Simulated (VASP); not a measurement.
**Geometry relaxation of C (part 3 of 3)**

Continued. System: C (P6₃/mmc, 4 atoms in the cell). Method: Kohn-Sham DFT of a periodic cell, LDA, VASP PAW LDA potentials, recommended, no spin polarisation (VASP 6.6.1); cutoff 350 eV, 9×9×4 k-mesh, Gaussian smearing of 0.02 eV. The structure derives from an entry of the Crystallography Open Database.

Geometry of the input (Å; fractional positions):
```
2.4397  -0.0000  0.0000
-1.2199  2.1129  -0.0000
0.0000  0.0000  6.1694
C  0.0000  0.0000  0.7500
C  0.0000  0.0000  0.2500
C  0.3333  0.6667  0.7500
C  0.6667  0.3333  0.2500
```

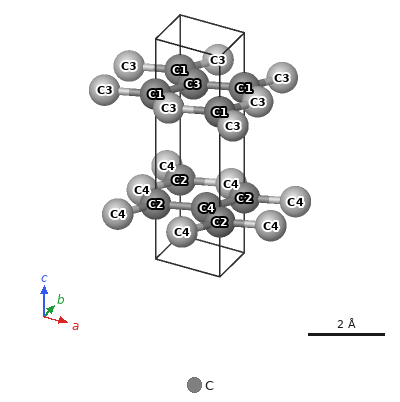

The geometry at step 3, counting from 0 (ball-and-stick view of the cell of the calculation, seen slightly off an axis; neighbours outside the cell are drawn fainter; atoms are numbered from 1 in the order of the input).

Parts of OUTCAR, continued
```
 -----------------------------------------------------------------------------------
    total drift:                                0.000000     -0.000000      0.000000

  FREE ENERGIE OF THE ION-ELECTRON SYSTEM (eV)
  ---------------------------------------------------
  free  energy   TOTEN  =       -40.5215701513 eV

  energy  without entropy=      -40.5211659311  energy(sigma->0) =      -40.52136804

--------------------------------------- Ionic step        5  -------------------------------------------

 number of electron      16.0000001 magnetization

------------------------ aborting loop because EDIFF is reached ----------------------------------------

  FORCE on cell =-STRESS in cart. coord.  units (eV):
  Direction    XX          YY          ZZ          XY          YZ          ZX
  --------------------------------------------------------------------------------------
  -------------------------------------------------------------------------------------
  Total       -0.0052680     -0.0052680      0.0084004     -0.0000000     -0.0000000      0.0000000
  in kB       -0.2748858     -0.2748858      0.4383378     -0.0000000     -0.0000000      0.0000000
  external PRESSURE =      -0.0371446 kB  Pullay stress =       0.0000000 kB

 VOLUME and BASIS-vectors are now :
 -----------------------------------------------------------------------------
  energy-cutoff  :      350.00
  volume of cell :       30.70
      direct lattice vectors                 reciprocal lattice vectors
     2.437628545 -0.000000000  0.000000000     0.410234776  0.236849159 -0.000000000
    -1.218814272  2.111048243  0.000000000     0.000000000  0.473698317  0.000000000
     0.000000000 -0.000000000  5.966756258    -0.000000000 -0.000000000  0.167595249

 POSITION                                       TOTAL-FORCE (eV/Angst)
 -----------------------------------------------------------------------------------
      0.00000     -0.00000      4.47507         0.000000     -0.000000      0.000000
      0.00000     -0.00000      1.49169        -0.000000      0.000000     -0.000000
     -0.00000      1.40737      4.47507        -0.000000      0.000000     -0.000000
      1.21881      0.70368      1.49169         0.000000     -0.000000      0.000000
 -----------------------------------------------------------------------------------
    total drift:                                0.000000     -0.000000      0.000000

  FREE ENERGIE OF THE ION-ELECTRON SYSTEM (eV)
  ---------------------------------------------------
  free  energy   TOTEN  =       -40.5264153791 eV

  energy  without entropy=      -40.5260162717  energy(sigma->0) =      -40.52621583

--------------------------------------- Ionic step        6  -------------------------------------------

 number of electron      16.0000001 magnetization

------------------------ aborting loop because EDIFF is reached ----------------------------------------

  FORCE on cell =-STRESS in cart. coord.  units (eV):
  Direction    XX          YY          ZZ          XY          YZ          ZX
  --------------------------------------------------------------------------------------
  -------------------------------------------------------------------------------------
  Total        0.0120972      0.0120972     -0.0037208     -0.0000000     -0.0000000      0.0000000
  in kB        0.6310345      0.6310345     -0.1940899     -0.0000000     -0.0000000      0.0000000
  external PRESSURE =       0.3559930 kB  Pullay stress =       0.0000000 kB

 VOLUME and BASIS-vectors are now :
 -----------------------------------------------------------------------------
  energy-cutoff  :      350.00
  volume of cell :       30.71
      direct lattice vectors                 reciprocal lattice vectors
     2.437474764 -0.000000000  0.000000000     0.410260658  0.236864101 -0.000000000
    -1.218737382  2.110915065  0.000000000     0.000000000  0.473728203  0.000000000
     0.000000000 -0.000000000  5.969420641    -0.000000000 -0.000000000  0.167520445

 POSITION                                       TOTAL-FORCE (eV/Angst)
 -----------------------------------------------------------------------------------
      0.00000     -0.00000      4.47707         0.000000     -0.000000     -0.000000
      0.00000     -0.00000      1.49236        -0.000000      0.000000      0.000000
     -0.00000      1.40728      4.47707         0.000000     -0.000000      0.000000
      1.21874      0.70364      1.49236        -0.000000      0.000000      0.000000
 -----------------------------------------------------------------------------------
    total drift:                                0.000000     -0.000000      0.000000

  FREE ENERGIE OF THE ION-ELECTRON SYSTEM (eV)
  ---------------------------------------------------
  free  energy   TOTEN  =       -40.5264159967 eV

  energy  without entropy=      -40.5260167241  energy(sigma->0) =      -40.52621636

--------------------------------------- Ionic step        7  -------------------------------------------

 number of electron      16.0000001 magnetization

 Free energy of the ion-electron system (eV)
  ---------------------------------------------------
  ext. energy  EPLUGINS =         0.00000000
  ---------------------------------------------------
  free energy    TOTEN  =       -40.52641598 eV

  energy without entropy =      -40.52601661  energy(sigma->0) =      -40.52621629

 E-fermi :   5.8439     XC(G=0): -11.5795

 val. band max:        5.8408946657   @ k =   0.3333   0.3333   0.2500
 cond. band min:       5.8499912350   @ k =   0.3333   0.3333   0.5000
 fundamental gap:      0.0090965693
 Fermi energy:         5.8438798293

 k-point     1 :       0.0000    0.0000    0.0000
  band No.  band energies     occupation
      1     -14.0179      2.00000
      2     -13.2923      2.00000
      3      -3.5253      2.00000
      4      -0.0107      2.00000
      5       2.9008      2.00000
      6       2.9008      2.00000
      7       2.9498      2.00000
      8       2.9498      2.00000
      9      10.9994      0.00000
     10      14.4064      0.00000
     11      14.4064      0.00000
     12      14.5664      0.00000

 k-point     2 :       0.1111    0.0000    0.0000
  band No.  band energies     occupation
      1     -13.7163      2.00000
      2     -13.0024      2.00000
      3      -3.1532      2.00000
      4       0.3169      2.00000
      5       1.7673      2.00000
      6       1.8851      2.00000
      7       2.2934      2.00000
      8       2.3809      2.00000
      9      11.3366      0.00000
     10      14.4633      0.00000
     11      14.7203      0.00000
     12      15.6805      0.00000

 k-point     3 :       0.2222    0.0000    0.0000
  band No.  band energies     occupation
      1     -12.8173      2.00000
      2     -12.1381      2.00000
      3      -2.0532      2.00000
      4      -0.8487      2.00000
      5      -0.6115      2.00000
      6       1.0802      2.00000
      7       1.2062      2.00000
      8       1.2884      2.00000
      9      12.3521      0.00000
     10      13.5772      0.00000
     11      14.1526      0.00000
     12      14.6814      0.00000

 k-point     4 :       0.3333    0.0000    0.0000
  band No.  band energies     occupation
      1     -11.3405      2.00000
      2     -10.7189      2.00000
      3      -3.8585      2.00000
      4      -3.5089      2.00000
      5      -0.2781      2.00000
      6       0.0236      2.00000
      7       0.1710      2.00000
      8       2.7717      2.00000
      9      10.1421      0.00000
     10      11.8498      0.00000
     11      13.5747      0.00000
     12      14.0145      0.00000

 k-point     5 :       0.4444    0.0000    0.0000
  band No.  band energies     occupation
      1      -9.3436      2.00000
      2      -8.8083      2.00000
      3      -6.6944      2.00000
      4      -6.2625      2.00000
      5      -0.5548      2.00000
      6      -0.4023      2.00000
      7       1.9307      2.00000
      8       3.9440      2.00000
      9       7.6519      0.00000
     10       9.1923      0.00000
     11      13.3032      0.00000
     12      14.2052      0.00000

 [... the levels of 18 k-points are left out ...]

 k-point    24 :       0.3333    0.3333    0.2500
  band No.  band energies     occupation
      1      -6.7409      2.00000
      2      -6.5605      2.00000
      3      -6.5605      2.00000
      4      -6.3997      2.00000
      5      -4.9003      2.00000
      6      -4.9003      2.00000
      7       5.0041      2.00000
      8       5.8409      1.16718
      9       5.8409      1.16718
     10       6.8109      0.00000
     11      16.3421      0.00000
     12      16.3421      0.00000

 [... further k-points ...]

------------------------ aborting loop because EDIFF is reached ----------------------------------------

  FORCE on cell =-STRESS in cart. coord.  units (eV):
  Direction    XX          YY          ZZ          XY          YZ          ZX
  --------------------------------------------------------------------------------------
  -------------------------------------------------------------------------------------
  Total        0.0014097      0.0014097     -0.0069725      0.0000000     -0.0000000      0.0000000
  in kB        0.0735245      0.0735245     -0.3636512      0.0000000     -0.0000000      0.0000000
  external PRESSURE =      -0.0722008 kB  Pullay stress =       0.0000000 kB

 VOLUME and BASIS-vectors are now :
 -----------------------------------------------------------------------------
  energy-cutoff  :      350.00
  volume of cell :       30.72
      direct lattice vectors                 reciprocal lattice vectors
     2.437559962 -0.000000000  0.000000000     0.410246318  0.236855822 -0.000000000
    -1.218779981  2.110988849  0.000000000     0.000000000  0.473711645  0.000000000
     0.000000000 -0.000000000  5.969993087    -0.000000000 -0.000000000  0.167504382

 POSITION                                       TOTAL-FORCE (eV/Angst)
 -----------------------------------------------------------------------------------
      0.00000     -0.00000      4.47749         0.000000      0.000000     -0.000000
      2.43756     -0.00000      1.49250        -0.000000      0.000000      0.000000
     -0.00000      1.40733      4.47749        -0.000000     -0.000000     -0.000000
      1.21878      0.70366      1.49250         0.000000     -0.000000      0.000000
 -----------------------------------------------------------------------------------
    total drift:                                0.000000     -0.000000      0.000000

  FREE ENERGIE OF THE ION-ELECTRON SYSTEM (eV)
  ---------------------------------------------------
  free  energy   TOTEN  =       -40.5264159752 eV

  energy  without entropy=      -40.5260166067  energy(sigma->0) =      -40.52621629

 reached required accuracy - stopping structural energy minimisation
```

CONTCAR
```
C
   1.00000000000000
     2.4375599619109565   -0.0000000000000000    0.0000000000000000
    -1.2187799809554782    2.1109888486810053    0.0000000000000000
     0.0000000000000000   -0.0000000000000000    5.9699930873567020
  C
     4
Direct
     0.0000000000000000    0.0000000000000000    0.7500000000000000
     1.0000000000000000    0.0000000000000000    0.2500000000000000
     0.3333333300000021    0.6666666699999979    0.7500000000000000
     0.6666666699999979    0.3333333300000021    0.2500000000000000

  0.00000000E+00  0.00000000E+00  0.00000000E+00
  0.00000000E+00  0.00000000E+00  0.00000000E+00
  0.00000000E+00  0.00000000E+00  0.00000000E+00
  0.00000000E+00  0.00000000E+00  0.00000000E+00
```

Trajectory as extended XYZ (Å, eV, eV/Å), 7 frames, from step=0 to step=6
```
4
Lattice="2.4397 0.0000 0.0000 -1.2199 2.1129 0.0000 0.0000 0.0000 6.1694" Properties=species:S:1:pos:R:3:forces:R:3 step=0 energy=-40.50968
C     0.0000    0.0000    4.6270    0.0000   0.0000   0.0000
C     0.0000    0.0000    1.5423    0.0000   0.0000   0.0000
C     0.0000    1.4086    4.6270    0.0000   0.0000   0.0000
C     1.2199    0.7043    1.5423    0.0000   0.0000   0.0000
4
Lattice="2.4293 -0.0000 0.0000 -1.2147 2.1038 0.0000 0.0000 0.0000 6.0955" Properties=species:S:1:pos:R:3:forces:R:3 step=1 energy=-40.51669
C     2.4293    0.0000    4.5716    0.0000   0.0000   0.0000
C    -1.2147    2.1038    1.5239    0.0000   0.0000   0.0000
C     0.0000    1.4026    4.5716    0.0000   0.0000   0.0000
C     1.2147    0.7013    1.5239    0.0000   0.0000   0.0000
4
Lattice="2.4299 -0.0000 0.0000 -1.2150 2.1044 0.0000 0.0000 0.0000 6.1000" Properties=species:S:1:pos:R:3:forces:R:3 step=2 energy=-40.51671
C     0.0000    0.0000    4.5750    0.0000   0.0000   0.0000
C     0.0000    0.0000    1.5250    0.0000   0.0000   0.0000
C     0.0000    1.4029    4.5750    0.0000   0.0000   0.0000
C     1.2150    0.7015    1.5250    0.0000   0.0000   0.0000
4
Lattice="2.4322 -0.0000 0.0000 -1.2161 2.1063 0.0000 0.0000 -0.0000 6.0611" Properties=species:S:1:pos:R:3:forces:R:3 step=3 energy=-40.52157
C     0.0000    0.0000    4.5458    0.0000   0.0000   0.0000
C    -1.2161    2.1063    1.5153    0.0000   0.0000   0.0000
C     0.0000    1.4042    4.5458    0.0000   0.0000   0.0000
C     1.2161    0.7021    1.5153    0.0000   0.0000   0.0000
4
Lattice="2.4376 -0.0000 0.0000 -1.2188 2.1110 0.0000 0.0000 -0.0000 5.9668" Properties=species:S:1:pos:R:3:forces:R:3 step=4 energy=-40.52642
C     0.0000    0.0000    4.4751    0.0000   0.0000   0.0000
C     0.0000    0.0000    1.4917    0.0000   0.0000   0.0000
C     0.0000    1.4074    4.4751    0.0000   0.0000   0.0000
C     1.2188    0.7037    1.4917    0.0000   0.0000   0.0000
4
Lattice="2.4375 -0.0000 0.0000 -1.2187 2.1109 0.0000 0.0000 -0.0000 5.9694" Properties=species:S:1:pos:R:3:forces:R:3 step=5 energy=-40.52642
C     0.0000    0.0000    4.4771    0.0000   0.0000   0.0000
C     0.0000    0.0000    1.4924    0.0000   0.0000   0.0000
C     0.0000    1.4073    4.4771    0.0000   0.0000   0.0000
C     1.2187    0.7036    1.4924    0.0000   0.0000   0.0000
4
Lattice="2.4376 -0.0000 0.0000 -1.2188 2.1110 0.0000 0.0000 -0.0000 5.9700" Properties=species:S:1:pos:R:3:forces:R:3 step=6 energy=-40.52642
C     0.0000    0.0000    4.4775    0.0000   0.0000   0.0000
C     2.4376    0.0000    1.4925    0.0000   0.0000   0.0000
C     0.0000    1.4073    4.4775    0.0000   0.0000   0.0000
C     1.2188    0.7037    1.4925    0.0000   0.0000   0.0000
```

Key numbers

| quantity | value |
| --- | --- |
| outcome | converged |
| space group (tolerance 0.01 Å) | P6₃/mmc (194) |
| electrons treated | 16 |
| free energy | −40.5264 eV |
| gap on the k-point mesh | none (metallic) |
| pressure | −0.01 GPa |
| final volume | 30.72 Å³ |
| largest force (length of the vector) at the end | under 0.001 eV/Å |
| final cell | a = 2.438 Å, b = 2.438 Å, c = 5.970 Å, α = 90.00°, β = 90.00°, γ = 120.00° |
| wall time | 8.1 s (CPU time 18 s) |
| peak memory | 0.13 GiB |

Hardware used: 4 MPI ranks of Intel Xeon Platinum 8559C (Emerald Rapids). The host was shared with other jobs.

Refining the calculation:

There is a fault in the input of the VASP run above. ENCUT = 350 eV lies below the default cutoff (ENMAX) of the C potential. An incomplete basis shows most in the stress, where it acts as a false pressure (Pulay stress), and so also in a relaxed cell. The usual choice for stresses is about 1.3 times the largest ENMAX.

So the calculation was run again with this line in the INCAR, and nothing else changed:

```
ENCUT = 520
```

|  | first run | second run |
| --- | --- | --- |
| relaxed volume per atom (Å³) | 7.68 | 8.51 |
| relaxed length of the first cell vector (Å) | 2.438 | 2.448 |
| relaxed length of the third cell vector (Å) | 5.970 | 6.563 |

With the change the relaxed volume per atom grows by 0.83 Å³ (11 %). As far as this setting goes, the second run's values are the better ones. But the second run ends far from its input cell, whose plane waves it kept, so it should be relaxed again from there. The other settings and the input cell are as before, and weren't tested.

Both runs used VASP 6.6.1, the later one in a build with local bug fixes that don't change this comparison. The second took 88 s on one core of an Intel Xeon Platinum 8375C, on a shared host.

The run was launched with:

```sh
cat potpaw_LDA.64/C/POTCAR > POTCAR
mpirun -np 4 vasp_std > vasp.out
```
